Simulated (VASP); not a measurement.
## Run report: Ga2PN, geometry relaxation (part 1 of 3)

- system: Ga2PN (R3m, 4 atoms in the cell)
- method: Kohn-Sham DFT of a periodic cell, LDA, VASP PAW LDA potentials, recommended, no spin polarisation (VASP 6.6.1)

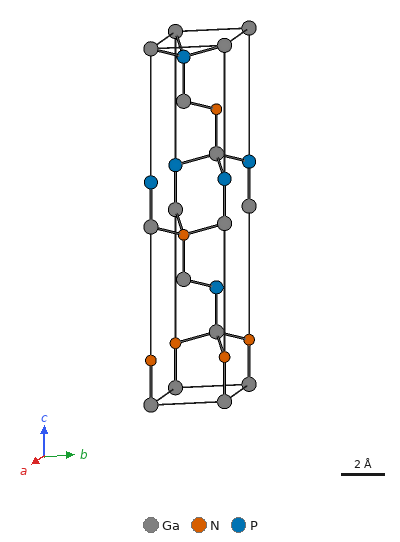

Figure 1. The structure as given in the input (ball-and-stick view of the cell 3 times as large as that of the calculation, set on its symmetry axes, seen slightly off an axis). Near neighbours in the crystal (not all of them lie inside the picture): Ga has 3 N at 2.16 Å and 1 P at 2.16 Å; Ga has 1 N at 2.16 Å and 3 P at 2.16 Å; N has 4 Ga at 2.16 Å; P has 4 Ga at 2.16 Å.

**Key numbers**

```tsv
quantity	value
outcome	converged
space group (tolerance 0.01 Å)	R3m (160)
electrons treated	36
free energy	−23.2471 eV
Fermi energy	6.816 eV
gap on the k-point mesh	none (metallic)
pressure	0.09 GPa
final volume	58.04 Å³
largest force (length of the vector) at the end	0.009 eV/Å
final cell	a = 3.433 Å, b = 3.433 Å, c = 6.023 Å, α = 73.44°, β = 73.44°, γ = 60.00°
hardware	1 thread of Intel Xeon (Granite Rapids), 64 GiB of memory available, shared host
wall time	28 s
peak memory	0.13 GiB
```

**Notes**

The k-point mesh may be coarse for a cell of this size, so the results may not be converged. The volume changed by more than 5 % on the plane waves of the start, so the result carries a basis error; a second relaxation from the end is advised.

**INCAR**
```
SYSTEM = Ga2PN
  PREC = Accurate
  ENCUT = 300
  EDIFF = 1E-6
  ISMEAR = 0
  SIGMA = 0.02
  LREAL = .False.
  LASPH = .True.
  NELM = 60
  ALGO = Normal
  ISIF = 3
  LWAVE = .False.
  LCHARG = .False.
  IBRION = 2
  NSW = 40
  EDIFFG = -0.01
```

**KPOINTS**
```
Automatic mesh
0
Gamma
  4 4 4
  0 0 0
```

**POSCAR**
```
Ga2PN
1.0
    0.0000000000     -2.4896565500     -2.4896565500
   -2.4896565500      0.0000000000     -2.4896565500
    2.4896565500      2.4896565500     -4.9793131000
Ga N P
2 1 1
Direct
    0.5000000000      0.5000000000      0.5000000000
    0.0000000000      0.0000000000      0.0000000000
    0.8750000000      0.8750000000      0.3750000000
    0.3750000000      0.3750000000      0.8750000000
```

Command:
```bash
mpirun -np 1 vasp_std > vasp.out
```

**OSZICAR**
```
N       E                     dE             d eps       ncg     rms          rms(c)
DAV:   1     0.203094041597E+03    0.20309E+03   -0.13755E+04   578   0.202E+03
DAV:   2     0.107010857022E+01   -0.20202E+03   -0.19776E+03   608   0.392E+02
DAV:   3    -0.235185308068E+02   -0.24589E+02   -0.24216E+02   698   0.122E+02
DAV:   4    -0.243882378092E+02   -0.86971E+00   -0.86742E+00   806   0.243E+01
DAV:   5    -0.244021695407E+02   -0.13932E-01   -0.13928E-01   724   0.250E+00    0.889E+00
DAV:   6    -0.225844372017E+02    0.18177E+01   -0.95314E+00  1004   0.376E+01    0.548E+00
DAV:   7    -0.224301712232E+02    0.15427E+00   -0.11213E+00   732   0.787E+00    0.306E+00
DAV:   8    -0.223876235052E+02    0.42548E-01   -0.43081E-01   744   0.462E+00    0.117E+00
DAV:   9    -0.223773039267E+02    0.10320E-01   -0.47538E-02   826   0.239E+00    0.853E-01
DAV:  10    -0.223770253522E+02    0.27857E-03   -0.11347E-02   702   0.723E-01    0.182E-01
DAV:  11    -0.223769348206E+02    0.90532E-04   -0.13173E-03   810   0.572E-01    0.641E-02
DAV:  12    -0.223769513528E+02   -0.16532E-04   -0.12917E-04   720   0.931E-02    0.152E-02
DAV:  13    -0.223769499409E+02    0.14119E-05   -0.94242E-06   730   0.309E-02    0.157E-02
DAV:  14    -0.223769495441E+02    0.39684E-06   -0.19815E-06   524   0.136E-02
   1 F= -.22376950E+02 E0= -.22376950E+02  d E =-.223769E+02
       N       E                     dE             d eps       ncg     rms          rms(c)
DAV:   1    -0.237876035275E+02   -0.14107E+01   -0.29324E+02   754   0.157E+02    0.802E+00
DAV:   2    -0.234554252877E+02    0.33218E+00   -0.88703E+00   816   0.405E+01    0.399E+00
DAV:   3    -0.232514128320E+02    0.20401E+00   -0.74301E-01   840   0.139E+01    0.188E+00
DAV:   4    -0.231879290517E+02    0.63484E-01   -0.24574E-01   898   0.615E+00    0.386E-01
DAV:   5    -0.231861595705E+02    0.17695E-02   -0.37698E-02   674   0.299E+00    0.226E-01
DAV:   6    -0.231857489789E+02    0.41059E-03   -0.36366E-03   856   0.700E-01    0.121E-01
DAV:   7    -0.231856687827E+02    0.80196E-04   -0.59150E-04   866   0.390E-01    0.518E-02
DAV:   8    -0.231856667558E+02    0.20268E-05   -0.20831E-04   770   0.175E-01    0.268E-02
DAV:   9    -0.231856678494E+02   -0.10936E-05   -0.18809E-05   748   0.852E-02    0.134E-02
DAV:  10    -0.231856676687E+02    0.18070E-06   -0.41086E-06   662   0.380E-02
   2 F= -.23185668E+02 E0= -.23185491E+02  d E =-.808718E+00
       N       E                     dE             d eps       ncg     rms          rms(c)
DAV:   1    -0.231885284847E+02   -0.28606E-02   -0.74764E-01   686   0.816E+00    0.431E-01
DAV:   2    -0.231883111954E+02    0.21729E-03   -0.40358E-02   812   0.291E+00    0.193E-01
DAV:   3    -0.231876701783E+02    0.64102E-03   -0.33622E-03   860   0.952E-01    0.778E-02
DAV:   4    -0.231875596770E+02    0.11050E-03   -0.88683E-04   838   0.315E-01    0.121E-02
DAV:   5    -0.231875564666E+02    0.32104E-05   -0.50389E-05   760   0.161E-01    0.109E-02
DAV:   6    -0.231875557739E+02    0.69274E-06   -0.64717E-06   728   0.253E-02
   3 F= -.23187556E+02 E0= -.23187379E+02  d E =-.810606E+00
       N       E                     dE             d eps       ncg     rms          rms(c)
DAV:   1    -0.235296836835E+02   -0.34213E+00   -0.18725E+01   736   0.641E+01    0.415E+00
DAV:   2    -0.233071294211E+02    0.22255E+00   -0.22064E+00   724   0.241E+01    0.184E+00
DAV:   3    -0.232301971114E+02    0.76932E-01   -0.26443E-01   978   0.787E+00    0.557E-01
DAV:   4    -0.232221728684E+02    0.80242E-02   -0.47411E-02   856   0.193E+00    0.244E-01
DAV:   5    -0.232208490248E+02    0.13238E-02   -0.75156E-03   734   0.994E-01    0.160E-01
DAV:   6    -0.232203610912E+02    0.48793E-03   -0.62075E-04   776   0.531E-01    0.814E-02
DAV:   7    -0.232202312165E+02    0.12987E-03   -0.23681E-04   854   0.183E-01    0.161E-02
DAV:   8    -0.232202338278E+02   -0.26113E-05   -0.39411E-05   668   0.556E-02    0.117E-02
DAV:   9    -0.232202336824E+02    0.14544E-06   -0.33124E-06   664   0.308E-02
   4 F= -.23220234E+02 E0= -.23219962E+02  d E =-.326779E-01
       N       E                     dE             d eps       ncg     rms          rms(c)
DAV:   1    -0.232696684787E+02   -0.49435E-01   -0.19752E+00   732   0.188E+01    0.150E+00
DAV:   2    -0.232406847305E+02    0.28984E-01   -0.23847E-01   784   0.866E+00    0.628E-01
DAV:   3    -0.232325794080E+02    0.81053E-02   -0.23981E-02  1034   0.228E+00    0.247E-01
DAV:   4    -0.232307271245E+02    0.18523E-02   -0.33366E-03   872   0.105E+00    0.939E-02
DAV:   5    -0.232303729066E+02    0.35422E-03   -0.73164E-04   688   0.298E-01    0.254E-02
DAV:   6    -0.232303480550E+02    0.24852E-04   -0.98713E-05   772   0.113E-01    0.172E-02
DAV:   7    -0.232303462066E+02    0.18485E-05   -0.65548E-06   746   0.259E-02    0.114E-02
DAV:   8    -0.232303454559E+02    0.75064E-06   -0.11324E-06   400   0.309E-02
   5 F= -.23230345E+02 E0= -.23230076E+02  d E =-.427897E-01
       N       E                     dE             d eps       ncg     rms          rms(c)
DAV:   1    -0.233322517941E+02   -0.10191E+00   -0.24896E+00   706   0.191E+01    0.188E+00
DAV:   2    -0.232714257418E+02    0.60826E-01   -0.26920E-01   746   0.945E+00    0.954E-01
DAV:   3    -0.232476759612E+02    0.23750E-01   -0.48539E-02   964   0.347E+00    0.315E-01
DAV:   4    -0.232457875645E+02    0.18884E-02   -0.10513E-02   668   0.111E+00    0.866E-02
DAV:   5    -0.232457444466E+02    0.43118E-04   -0.12106E-03   626   0.360E-01    0.486E-02
DAV:   6    -0.232457268383E+02    0.17608E-04   -0.10567E-04   936   0.176E-01    0.115E-02
DAV:   7    -0.232457262655E+02    0.57287E-06   -0.16075E-05   838   0.838E-02    0.789E-03
DAV:   8    -0.232457262287E+02    0.36765E-07   -0.21481E-06   582   0.188E-02
   6 F= -.23245726E+02 E0= -.23245526E+02  d E =-.153808E-01
       N       E                     dE             d eps       ncg     rms          rms(c)
DAV:   1    -0.232459710826E+02   -0.24482E-03   -0.58392E-03   712   0.949E-01    0.910E-02
DAV:   2    -0.232458282408E+02    0.14284E-03   -0.64467E-04   778   0.460E-01    0.460E-02
DAV:   3    -0.232457718514E+02    0.56389E-04   -0.10977E-04  1006   0.160E-01    0.143E-02
DAV:   4    -0.232457679414E+02    0.39100E-05   -0.23207E-05   686   0.505E-02    0.398E-03
DAV:   5    -0.232457679016E+02    0.39798E-07   -0.23362E-06   466   0.163E-02
   7 F= -.23245768E+02 E0= -.23245576E+02  d E =-.154224E-01
       N       E                     dE             d eps       ncg     rms          rms(c)
DAV:   1    -0.232458898595E+02   -0.12192E-03   -0.47051E-01   572   0.546E+00    0.196E-01
DAV:   2    -0.232469129211E+02   -0.10231E-02   -0.17734E-02   800   0.137E+00    0.104E-01
DAV:   3    -0.232467707760E+02    0.14215E-03   -0.80527E-04   912   0.334E-01    0.449E-02
DAV:   4    -0.232467270337E+02    0.43742E-04   -0.13030E-04   760   0.111E-01    0.140E-02
DAV:   5    -0.232467260149E+02    0.10188E-05   -0.16615E-05   652   0.420E-02    0.775E-03
DAV:   6    -0.232467257982E+02    0.21669E-06   -0.12640E-06   456   0.181E-02
   8 F= -.23246726E+02 E0= -.23246545E+02  d E =-.957897E-03
       N       E                     dE             d eps       ncg     rms          rms(c)
DAV:   1    -0.232467725160E+02   -0.46501E-04   -0.22526E-02   572   0.120E+00    0.427E-02
DAV:   2    -0.232468174856E+02   -0.44970E-04   -0.81125E-04   742   0.306E-01    0.224E-02
DAV:   3    -0.232468120496E+02    0.54361E-05   -0.50980E-05   878   0.768E-02    0.971E-03
DAV:   4    -0.232468100847E+02    0.19648E-05   -0.62167E-06   732   0.262E-02    0.285E-03
DAV:   5    -0.232468100562E+02    0.28529E-07   -0.80474E-07   358   0.102E-02
   9 F= -.23246810E+02 E0= -.23246633E+02  d E =-.104215E-02
       N       E                     dE             d eps       ncg     rms          rms(c)
DAV:   1    -0.232483757825E+02   -0.15657E-02   -0.63150E-02   602   0.277E+00    0.239E-01
DAV:   2    -0.232474653939E+02    0.91039E-03   -0.46525E-03   754   0.121E+00    0.120E-01
DAV:   3    -0.232470812053E+02    0.38419E-03   -0.75402E-04   848   0.408E-01    0.386E-02
DAV:   4    -0.232470555584E+02    0.25647E-04   -0.16886E-04   786   0.163E-01    0.976E-03
DAV:   5    -0.232470551669E+02    0.39142E-06   -0.19519E-05   738   0.503E-02    0.483E-03
DAV:   6    -0.232470549401E+02    0.22688E-06   -0.14428E-06   424   0.197E-02
  10 F= -.23247055E+02 E0= -.23246876E+02  d E =-.244884E-03
       N       E                     dE             d eps       ncg     rms          rms(c)
DAV:   1    -0.232470688342E+02   -0.13667E-04   -0.61880E-04   602   0.274E-01    0.235E-02
DAV:   2    -0.232470599941E+02    0.88401E-05   -0.45874E-05   738   0.122E-01    0.118E-02
DAV:   3    -0.232470562528E+02    0.37414E-05   -0.73691E-06   766   0.404E-02    0.376E-03
DAV:   4    -0.232470559960E+02    0.25680E-06   -0.15683E-06   356   0.174E-02
  11 F= -.23247056E+02 E0= -.23246878E+02  d E =-.245940E-03
       N       E                     dE             d eps       ncg     rms          rms(c)
DAV:   1    -0.232470566816E+02   -0.42880E-06   -0.21092E-05   608   0.524E-02    0.431E-03
DAV:   2    -0.232470563537E+02    0.32790E-06   -0.14565E-06   310   0.236E-02
  12 F= -.23247056E+02 E0= -.23246878E+02  d E =-.246297E-03
       N       E                     dE             d eps       ncg     rms          rms(c)
DAV:   1    -0.232470584906E+02   -0.18090E-05   -0.10392E-04   620   0.111E-01    0.101E-02
DAV:   2    -0.232470568113E+02    0.16793E-05   -0.73922E-06   726   0.488E-02    0.523E-03
DAV:   3    -0.232470560652E+02    0.74603E-06   -0.97238E-07   316   0.174E-02
  13 F= -.23247056E+02 E0= -.23246877E+02  d E =-.246009E-03
       N       E                     dE             d eps       ncg     rms          rms(c)
DAV:   1    -0.232470569446E+02   -0.13337E-06   -0.32406E-05   602   0.586E-02    0.536E-03
DAV:   2    -0.232470564606E+02    0.48403E-06   -0.24053E-06   444   0.290E-02
  14 F= -.23247056E+02 E0= -.23246878E+02  d E =-.246404E-03
       N       E                     dE             d eps       ncg     rms          rms(c)
DAV:   1    -0.232470746722E+02   -0.17728E-04   -0.67068E-03   586   0.706E-01    0.363E-02
DAV:   2    -0.232470753704E+02   -0.69815E-06   -0.27590E-04   808   0.222E-01    0.161E-02
DAV:   3    -0.232470697234E+02    0.56469E-05   -0.24146E-05   828   0.656E-02    0.595E-03
DAV:   4    -0.232470688949E+02    0.82849E-06   -0.41788E-06   702   0.247E-02
  15 F= -.23247069E+02 E0= -.23246892E+02  d E =-.124343E-04
```

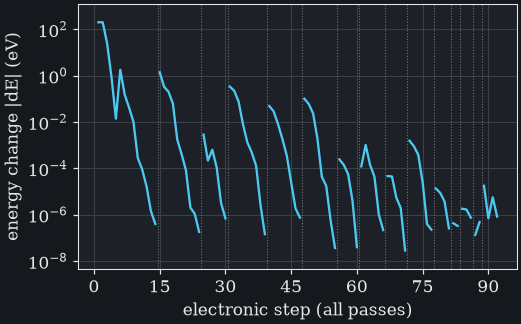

Figure 2. Convergence of the self-consistent field: energy change |dE| against the electronic step. Each stretch between dotted lines is the SCF of one geometry step of a relaxation. The 15 ionic steps take 2 to 14 electronic steps each. The density is held fixed in the first few steps, and dE rises again when its update begins.

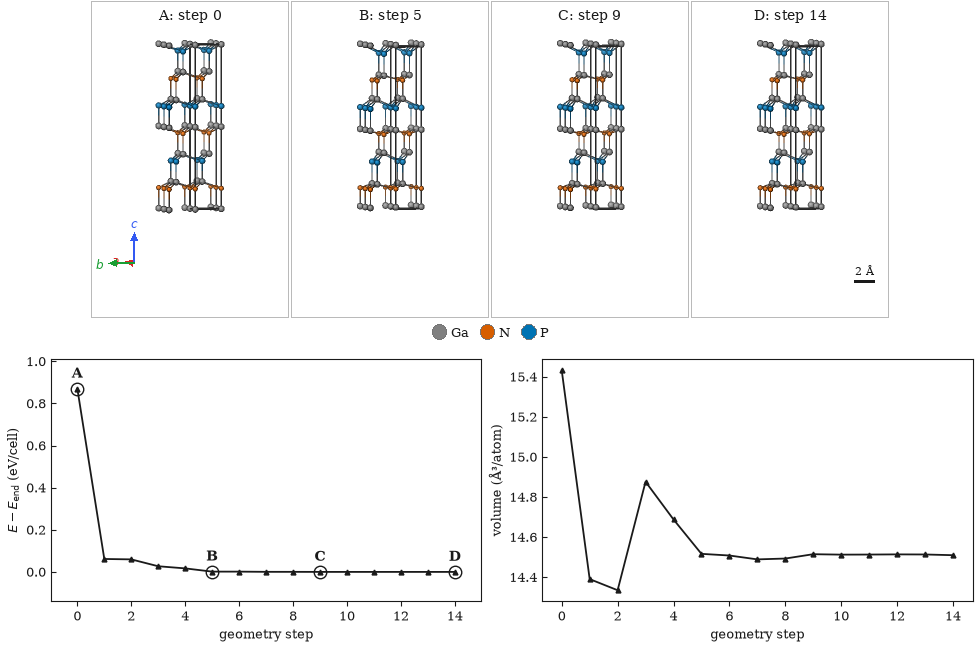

Figure 3. Frames of the relaxation (ball-and-stick view of the cell 3 times as large as that of the calculation, set on its symmetry axes, repeated 2 × 2 × 1, seen at an oblique angle) above the curves, on which the letters mark them (steps are counted from 0).

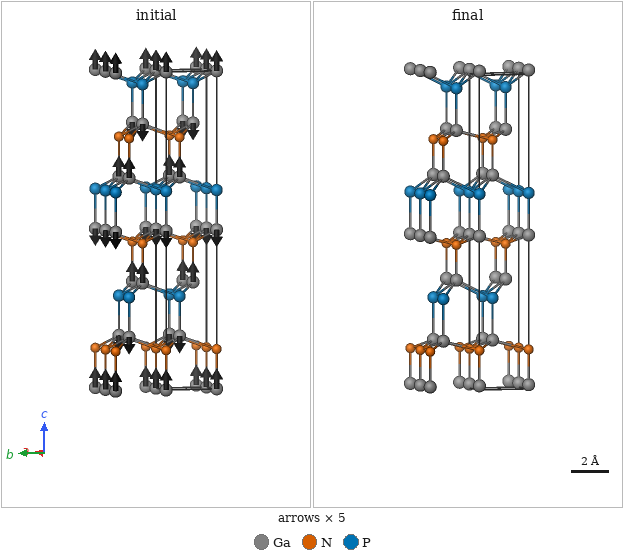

Figure 4. Before (left) and after (right) the relaxation, at one scale (ball-and-stick view of the cell 3 times as large as that of the calculation, set on its symmetry axes, repeated 2 × 2 × 1, seen at an oblique angle). The black arrows give the displacements (without the part carried along by the change of the cell), magnified 5 times. The atom that moves furthest relative to the cell is Ga2 (0.22 Å). By element the largest moves are Ga 0.22 Å, P 0.04 Å. N stays in place. The drawn cell changes as follows: a = b 3.521 → 3.433 Å (−2.5 %), c 17.249 → 17.064 Å (−1.1 %); the volume changes by −6.0 %. Among the contacts that change: Ga2–N3 2.156 → 1.912 Å, Ga1–P4 2.156 → 2.285 Å, Ga1–N3 2.156 → 2.048 Å, Ga2–P4 2.156 → 2.208 Å. Among the angles that change: Ga2–P4–Ga2 109.5° → 102.0°, P4–Ga2–P4 109.5° → 102.0°, Ga1–P4–Ga2 109.5° → 116.2°. The space group stays R3m (No. 160). Over 14 geometry steps the energy falls by 0.870 eV per cell of the calculation. (Atoms are counted from 1 in the order of the input.)

**Parts of OUTCAR**
```
SYSTEM = Ga2PN
   PREC = Accurate
   ENCUT = 300
   EDIFF = 1E-6
   ISMEAR = 0
   LREAL = .False.
   LASPH = .True.
   NELM = 60
   ISIF = 3
   IBRION = 2
   NSW = 40
   EDIFFG = -0.01

 ion  position               nearest neighbor table
   1  0.500  0.500  0.500-   3 2.16   4 2.16   3 2.16   3 2.16
   2  0.000  0.000  0.000-   3 2.16   4 2.16   4 2.16   4 2.16
   3  0.875  0.875  0.375-   1 2.16   1 2.16   1 2.16   2 2.16
   4  0.375  0.375  0.875-   2 2.16   2 2.16   1 2.16   2 2.16

  LATTYP: Found a trigonal (rhomboedric) cell.
 ALAT       =     6.0983881823
 COS(alpha) =     0.8333333333

  Lattice vectors:

 A1 = (   2.4896565500,   4.9793131000,  -2.4896565500)
 A2 = (   4.9793131000,   2.4896565500,  -2.4896565500)
 A3 = (   2.4896565500,   2.4896565500,  -4.9793131000)

Analysis of symmetry for initial positions (statically):
=====================================================================
 Subroutine PRICEL returns:
 Original cell was already a primitive cell.

 Routine SETGRP: Setting up the symmetry group for a
 trigonal (rhombohedral) supercell.

 Subroutine GETGRP returns: Found  6 space group operations
 (whereof  6 operations were pure point group operations)
 out of a pool of 12 trial point group operations.

The static configuration has the point symmetry C_3v.

Analysis of symmetry for dynamics (positions and initial velocities):
=====================================================================
 Subroutine PRICEL returns:
 Original cell was already a primitive cell.

 Routine SETGRP: Setting up the symmetry group for a
 trigonal (rhombohedral) supercell.

 Subroutine GETGRP returns: Found  6 space group operations
 (whereof  6 operations were pure point group operations)
 out of a pool of 12 trial point group operations.

The dynamic configuration has the point symmetry C_3v.

 Subroutine INISYM returns: Found  6 space group operations
 (whereof  6 operations are pure point group operations),
 and found     1 'primitive' translations

----------------------------------------------------------------------------------------

                                     Primitive cell

  volume of cell :      61.7274

  direct lattice vectors                    reciprocal lattice vectors
     0.000000000 -2.489656550 -2.489656550     0.100415457 -0.301246371 -0.100415457
    -2.489656550  0.000000000 -2.489656550    -0.301246371  0.100415457 -0.100415457
     2.489656550  2.489656550 -4.979313100     0.100415457  0.100415457 -0.100415457

  length of vectors
     3.520906059  3.520906059  6.098388182     0.333040394  0.333040394  0.173924673

  position of ions in fractional coordinates (direct lattice)
     0.500000000  0.500000000  0.500000000
     0.000000000  0.000000000  0.000000000
     0.875000000  0.875000000  0.375000000
     0.375000000  0.375000000  0.875000000

  ion indices of the primitive-cell ions
   primitive index   ion index
                 1           1
                 2           2
                 3           3
                 4           4

----------------------------------------------------------------------------------------

 KPOINTS: Automatic mesh
```

(Continued in part 2 of 3.)

Checking the settings:

There is a fault in the input of the VASP run above. ENCUT = 300 eV lies below the default cutoff (ENMAX) of the N potential. An incomplete basis shows most in the stress, where it acts as a false pressure (Pulay stress), and so also in a relaxed cell. The usual choice for stresses is about 1.3 times the largest ENMAX.

The run was repeated with this line in the INCAR, and nothing else changed:

```
ENCUT = 520
```

|  | first run | second run |
| --- | --- | --- |
| relaxed volume per atom (Å³) | 14.51 | 15.23 |
| relaxed length of the first cell vector (Å) | 3.433 | 3.491 |
| relaxed length of the third cell vector (Å) | 6.023 | 6.115 |

With the change the relaxed volume per atom grows by 0.72 Å³ (5.0 %). As far as this setting goes, the second run's values are the better ones. The other settings and the input cell are as before, and weren't tested.

Both runs used VASP 6.6.1, the later one in a build with local bug fixes that don't change this comparison. The second took 131 s on one core of an Intel Xeon Platinum 8259CL, on a shared host.
